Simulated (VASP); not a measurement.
GaN: geometry relaxation (part 2 of 2)

Continued. System: GaN (P6₃mc, 4 atoms in the cell). Method: Kohn-Sham DFT of a periodic cell, LDA, VASP PAW LDA potentials, recommended, no spin polarisation (VASP 6.6.1); cutoff 350 eV, 6×6×4 k-mesh, Gaussian smearing of 0.02 eV. The structure derives from an entry of the Crystallography Open Database.

Geometry of the input (Å; fractional positions):
```
3.1210  -0.0000  0.0000
-1.5605  2.7029  -0.0000
0.0000  0.0000  5.0864
Ga 0.3333  0.6667  0.9993
Ga 0.6667  0.3333  0.4993
N  0.3333  0.6667  0.3757
N  0.6667  0.3333  0.8757
```

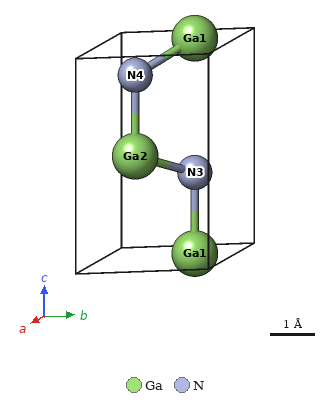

**Figure 1.** The geometry at step 1, counting from 0 (ball-and-stick view of the cell of the calculation, seen slightly off an axis; atoms are numbered from 1 in the order of the input).

Parts of OUTCAR, continued
```
  FORCE on cell =-STRESS in cart. coord.  units (eV):
  Direction    XX          YY          ZZ          XY          YZ          ZX
  --------------------------------------------------------------------------------------
  -------------------------------------------------------------------------------------
  Total       -0.4531864     -0.4531864     -0.4531014     -0.0000000      0.0000000      0.0000000
  in kB      -16.9224459    -16.9224459    -16.9192730     -0.0000000      0.0000000      0.0000000
  external PRESSURE =     -16.9213883 kB  Pullay stress =       0.0000000 kB

 VOLUME and BASIS-vectors are now :
 -----------------------------------------------------------------------------
  energy-cutoff  :      350.00
  volume of cell :       42.91
      direct lattice vectors                 reciprocal lattice vectors
     3.120984764  0.000000000  0.000000000     0.320411689  0.184989775  0.000000000
    -1.560492382  2.702852086  0.000000000     0.000000000  0.369979551  0.000000000
     0.000000000  0.000000000  5.086398273     0.000000000  0.000000000  0.196602772

 POSITION                                       TOTAL-FORCE (eV/Angst)
 -----------------------------------------------------------------------------------
     -0.00000      1.80190      5.08295         0.000000     -0.000000      0.000014
      1.56049      0.90095      2.53976        -0.000000      0.000000      0.000014
     -0.00000      1.80190      1.91084        -0.000000     -0.000000     -0.000014
      1.56049      0.90095      4.45404         0.000000      0.000000     -0.000014
 -----------------------------------------------------------------------------------
    total drift:                               -0.000011      0.000005      0.000148

  FREE ENERGIE OF THE ION-ELECTRON SYSTEM (eV)
  ---------------------------------------------------
  free  energy   TOTEN  =       -27.8635274388 eV

  energy  without entropy=      -27.8635274388  energy(sigma->0) =      -27.86352744

--------------------------------------- Ionic step        2  -------------------------------------------

 number of electron      35.9999976 magnetization

------------------------ aborting loop because EDIFF is reached ----------------------------------------

  FORCE on cell =-STRESS in cart. coord.  units (eV):
  Direction    XX          YY          ZZ          XY          YZ          ZX
  --------------------------------------------------------------------------------------
  -------------------------------------------------------------------------------------
  Total        0.7188045      0.7188044      0.7202724      0.0000000      0.0000000     -0.0000000
  in kB       27.2858408     27.2858407     27.3415641      0.0000000      0.0000000     -0.0000000
  external PRESSURE =      27.3044152 kB  Pullay stress =       0.0000000 kB

 VOLUME and BASIS-vectors are now :
 -----------------------------------------------------------------------------
  energy-cutoff  :      350.00
  volume of cell :       42.21
      direct lattice vectors                 reciprocal lattice vectors
     3.103926309 -0.000000000  0.000000000     0.322172597  0.186006436 -0.000000000
    -1.551963154  2.688079031 -0.000000000     0.000000000  0.372012872 -0.000000000
     0.000000000  0.000000000  5.058602614    -0.000000000 -0.000000000  0.197683051

 POSITION                                       TOTAL-FORCE (eV/Angst)
 -----------------------------------------------------------------------------------
     -0.00000      1.79205      5.05518        -0.000000      0.000000      0.003557
      1.55196      0.89603      2.52588         0.000000     -0.000000      0.003557
     -0.00000      1.79205      1.90040         0.000000      0.000000     -0.003557
      1.55196      0.89603      4.42970        -0.000000      0.000000     -0.003557
 -----------------------------------------------------------------------------------
    total drift:                               -0.000010      0.000005     -0.000138

  FREE ENERGIE OF THE ION-ELECTRON SYSTEM (eV)
  ---------------------------------------------------
  free  energy   TOTEN  =       -27.8613579153 eV

  energy  without entropy=      -27.8613579153  energy(sigma->0) =      -27.86135792

--------------------------------------- Ionic step        3  -------------------------------------------

 number of electron      35.9999970 magnetization

 Free energy of the ion-electron system (eV)
  ---------------------------------------------------
  ext. energy  EPLUGINS =         0.00000000
  ---------------------------------------------------
  free energy    TOTEN  =       -27.86497814 eV

  energy without entropy =      -27.86497814  energy(sigma->0) =      -27.86497814

 E-fermi :   5.9991     XC(G=0): -12.4963

 val. band max:        5.8661888969   @ k =   0.0000   0.0000   0.0000
 cond. band min:       8.2240620444   @ k =   0.0000   0.0000   0.0000
 fundamental gap:      2.3578731476
 Fermi energy:         5.9991387932

 k-point     1 :       0.0000    0.0000    0.0000
  band No.  band energies     occupation
      1     -10.6354      2.00000
      2      -9.5176      2.00000
      3      -7.7576      2.00000
      4      -7.7389      2.00000
      5      -7.7389      2.00000
      6      -7.6633      2.00000
      7      -7.6633      2.00000
      8      -7.4252      2.00000
      9      -7.4252      2.00000
     10      -7.3048      2.00000
     11      -7.3048      2.00000
     12      -5.9694      2.00000
     13      -1.7501      2.00000
     14       4.7466      2.00000
     15       4.7466      2.00000
     16       5.8185      2.00000
     17       5.8662      2.00000
     18       5.8662      2.00000
     19       8.2241      0.00000
     20      10.4733      0.00000
     21      15.3375      0.00000
     22      15.9745      0.00000

 k-point     2 :       0.1667   -0.0000    0.0000
  band No.  band energies     occupation
      1     -10.3376      2.00000
      2      -9.4416      2.00000
      3      -7.7222      2.00000
      4      -7.6965      2.00000
      5      -7.6615      2.00000
      6      -7.6171      2.00000
      7      -7.6007      2.00000
      8      -7.4533      2.00000
      9      -7.4244      2.00000
     10      -7.3552      2.00000
     11      -7.2980      2.00000
     12      -5.7596      2.00000
     13      -1.3294      2.00000
     14       2.9497      2.00000
     15       4.1600      2.00000
     16       4.1693      2.00000
     17       5.5020      2.00000
     18       5.6005      2.00000
     19       9.6658      0.00000
     20      11.7622      0.00000
     21      14.1732      0.00000
     22      14.9834      0.00000

 k-point     3 :       0.3333   -0.0000    0.0000
  band No.  band energies     occupation
      1      -9.7656      2.00000
      2      -9.3380      2.00000
      3      -7.6795      2.00000
      4      -7.6517      2.00000
      5      -7.5613      2.00000
      6      -7.4781      2.00000
      7      -7.4768      2.00000
      8      -7.4393      2.00000
      9      -7.3701      2.00000
     10      -7.2842      2.00000
     11      -7.0589      2.00000
     12      -5.3344      2.00000
     13      -0.4737      2.00000
     14       0.5481      2.00000
     15       1.8060      2.00000
     16       3.2452      2.00000
     17       4.4609      2.00000
     18       5.0477      2.00000
     19      10.9535      0.00000
     20      11.8792      0.00000
     21      12.6254      0.00000
     22      14.6434      0.00000

 k-point     4 :       0.5000   -0.0000    0.0000
  band No.  band energies     occupation
      1      -9.5321      2.00000
      2      -9.3102      2.00000
      3      -7.6877      2.00000
      4      -7.6492      2.00000
      5      -7.5334      2.00000
      6      -7.4863      2.00000
      7      -7.4213      2.00000
      8      -7.4092      2.00000
      9      -7.3156      2.00000
     10      -7.2727      2.00000
     11      -6.0905      2.00000
     12      -5.5288      2.00000
     13      -1.0054      2.00000
     14       0.2691      2.00000
     15       1.2854      2.00000
     16       2.8407      2.00000
     17       3.4049      2.00000
     18       4.7613      2.00000
     19      10.9620      0.00000
     20      11.6862      0.00000
     21      12.0116      0.00000
     22      14.9060      0.00000

 k-point     5 :       0.1667    0.1667    0.0000
  band No.  band energies     occupation
      1      -9.8990      2.00000
      2      -9.3581      2.00000
      3      -7.6835      2.00000
      4      -7.6520      2.00000
      5      -7.5729      2.00000
      6      -7.5504      2.00000
      7      -7.4784      2.00000
      8      -7.4065      2.00000
      9      -7.3894      2.00000
     10      -7.3616      2.00000
     11      -7.2141      2.00000
     12      -5.4167      2.00000
     13      -0.6096      2.00000
     14       1.4716      2.00000
     15       2.0380      2.00000
     16       3.2957      2.00000
     17       4.7443      2.00000
     18       4.8667      2.00000
     19      11.1666      0.00000
     20      12.9940      0.00000
     21      13.3157      0.00000
     22      13.6910      0.00000

 [... the levels of 15 k-points are left out ...]

 k-point    21 :       0.3333    0.3333    0.5000
  band No.  band energies     occupation
      1      -9.3063      2.00000
      2      -9.3063      2.00000
      3      -7.5988      2.00000
      4      -7.5988      2.00000
      5      -7.5764      2.00000
      6      -7.5764      2.00000
      7      -7.4040      2.00000
      8      -7.4040      2.00000
      9      -7.3736      2.00000
     10      -7.3736      2.00000
     11      -5.4528      2.00000
     12      -5.4528      2.00000
     13      -0.6965      2.00000
     14      -0.6965      2.00000
     15       1.2424      2.00000
     16       1.2424      2.00000
     17       4.2324      2.00000
     18       4.2324      2.00000
     19      12.5704      0.00000
     20      12.5704      0.00000
     21      13.2183      0.00000
     22      13.2183      0.00000

------------------------ aborting loop because EDIFF is reached ----------------------------------------

  FORCE on cell =-STRESS in cart. coord.  units (eV):
  Direction    XX          YY          ZZ          XY          YZ          ZX
  --------------------------------------------------------------------------------------
  -------------------------------------------------------------------------------------
  Total       -0.0035424     -0.0035424     -0.0030274     -0.0000000     -0.0000000      0.0000000
  in kB       -0.1331197     -0.1331197     -0.1137654     -0.0000000     -0.0000000      0.0000000
  external PRESSURE =      -0.1266683 kB  Pullay stress =       0.0000000 kB

 VOLUME and BASIS-vectors are now :
 -----------------------------------------------------------------------------
  energy-cutoff  :      350.00
  volume of cell :       42.64
      direct lattice vectors                 reciprocal lattice vectors
     3.114391588 -0.000000000  0.000000000     0.321090002  0.185381399 -0.000000000
    -1.557195794  2.697142229 -0.000000000     0.000000000  0.370762798 -0.000000000
     0.000000000  0.000000000  5.075655116    -0.000000000 -0.000000000  0.197018902

 POSITION                                       TOTAL-FORCE (eV/Angst)
 -----------------------------------------------------------------------------------
     -0.00000      1.79809      5.07222         0.000000      0.000000      0.001390
      1.55720      0.89905      2.53439         0.000000     -0.000000      0.001390
     -0.00000      1.79809      1.90681        -0.000000      0.000000     -0.001390
      1.55720      0.89905      4.44463        -0.000000     -0.000000     -0.001390
 -----------------------------------------------------------------------------------
    total drift:                               -0.000011      0.000005      0.000128

  FREE ENERGIE OF THE ION-ELECTRON SYSTEM (eV)
  ---------------------------------------------------
  free  energy   TOTEN  =       -27.8649781444 eV

  energy  without entropy=      -27.8649781444  energy(sigma->0) =      -27.86497814

 reached required accuracy - stopping structural energy minimisation
```

CONTCAR
```
GaN
   1.00000000000000
     3.1143915882324209   -0.0000000000001220    0.0000000000000000
    -1.5571957940664218    2.6971422289775382   -0.0000000000000000
     0.0000000000000000    0.0000000000000000    5.0756551162772698
  Ga              N
     2     2
Direct
     0.3333333300000021    0.6666666699999979    0.9993230340820791
     0.6666666699999979    0.3333333300000021    0.4993230340820791
     0.3333333300000021    0.6666666699999979    0.3756769659179209
     0.6666666699999979    0.3333333300000021    0.8756769659179209

  0.00000000E+00  0.00000000E+00  0.00000000E+00
  0.00000000E+00  0.00000000E+00  0.00000000E+00
  0.00000000E+00  0.00000000E+00  0.00000000E+00
  0.00000000E+00  0.00000000E+00  0.00000000E+00
```

Trajectory as extended XYZ (Å, eV, eV/Å), 3 frames, from step=0 to step=2
```
4
Lattice="3.1210 0.0000 0.0000 -1.5605 2.7029 0.0000 0.0000 0.0000 5.0864" Properties=species:S:1:pos:R:3:forces:R:3 step=0 energy=-27.86353
Ga    0.0000    1.8019    5.0830    0.0000   0.0000   0.0000
Ga    1.5605    0.9010    2.5398    0.0000   0.0000   0.0000
N     0.0000    1.8019    1.9108    0.0000   0.0000   0.0000
N     1.5605    0.9010    4.4540    0.0000   0.0000   0.0000
4
Lattice="3.1039 -0.0000 0.0000 -1.5520 2.6881 -0.0000 0.0000 0.0000 5.0586" Properties=species:S:1:pos:R:3:forces:R:3 step=1 energy=-27.86136
Ga    0.0000    1.7921    5.0552    0.0000   0.0000   0.0036
Ga    1.5520    0.8960    2.5259    0.0000   0.0000   0.0036
N     0.0000    1.7921    1.9004    0.0000   0.0000  -0.0036
N     1.5520    0.8960    4.4297    0.0000   0.0000  -0.0036
4
Lattice="3.1144 -0.0000 0.0000 -1.5572 2.6971 -0.0000 0.0000 0.0000 5.0757" Properties=species:S:1:pos:R:3:forces:R:3 step=2 energy=-27.86498
Ga    0.0000    1.7981    5.0722    0.0000   0.0000   0.0014
Ga    1.5572    0.8990    2.5344    0.0000   0.0000   0.0014
N     0.0000    1.7981    1.9068    0.0000   0.0000  -0.0014
N     1.5572    0.8990    4.4446    0.0000   0.0000  -0.0014
```

Results in brief

| quantity | value |
| --- | --- |
| outcome | converged |
| space group (tolerance 0.01 Å) | P6₃mc (186) |
| electrons treated | 36 |
| free energy | −27.8650 eV |
| Fermi energy | 5.999 eV |
| gap on the k-point mesh | 2.36 eV |
| pressure | −0.01 GPa |
| final volume | 42.64 Å³ |
| largest force (length of the vector) at the end | 0.001 eV/Å |
| final cell | a = 3.114 Å, b = 3.114 Å, c = 5.076 Å, α = 90.00°, β = 90.00°, γ = 120.00° |
| hardware | 4 threads of Intel Xeon @ 2.50GHz (Skylake/Cascade Lake), 64 GiB of memory available, shared host |
| wall time | 8.8 s (CPU time 32 s) |
| peak memory | 0.12 GiB |

Checking the settings:

A setting needs another look in the VASP run above. ENCUT = 350 eV lies below the default cutoff (ENMAX) of the N potential. An incomplete basis shows most in the stress, where it acts as a false pressure (Pulay stress), and so also in a relaxed cell. The usual choice for stresses is about 1.3 times the largest ENMAX.

The run was repeated with this line in the INCAR, all else as before:

```
ENCUT = 520
```

|  | first run | second run |
| --- | --- | --- |
| relaxed volume per atom (Å³) | 10.66 | 11.11 |
| relaxed length of the first cell vector (Å) | 3.114 | 3.157 |
| relaxed length of the third cell vector (Å) | 5.076 | 5.146 |
| gap on the k mesh (eV) | 2.36 | 2.11 |

With the change the relaxed volume per atom grows by 0.45 Å³ (4.2 %) and the gap falls by 0.25 eV. As far as this setting goes, the second run's values are the better ones. The other settings and the input cell are as before, and weren't tested.

Both runs used VASP 6.6.1, the later one in a build with local bug fixes that don't change this comparison. The second took 83 s on one core of an Intel Xeon Platinum 8259CL, on a shared host.

The run was launched with:

```sh
cat potpaw_LDA.64/Ga_d/POTCAR potpaw_LDA.64/N/POTCAR > POTCAR
mpirun -np 4 vasp_std > vasp.out
```
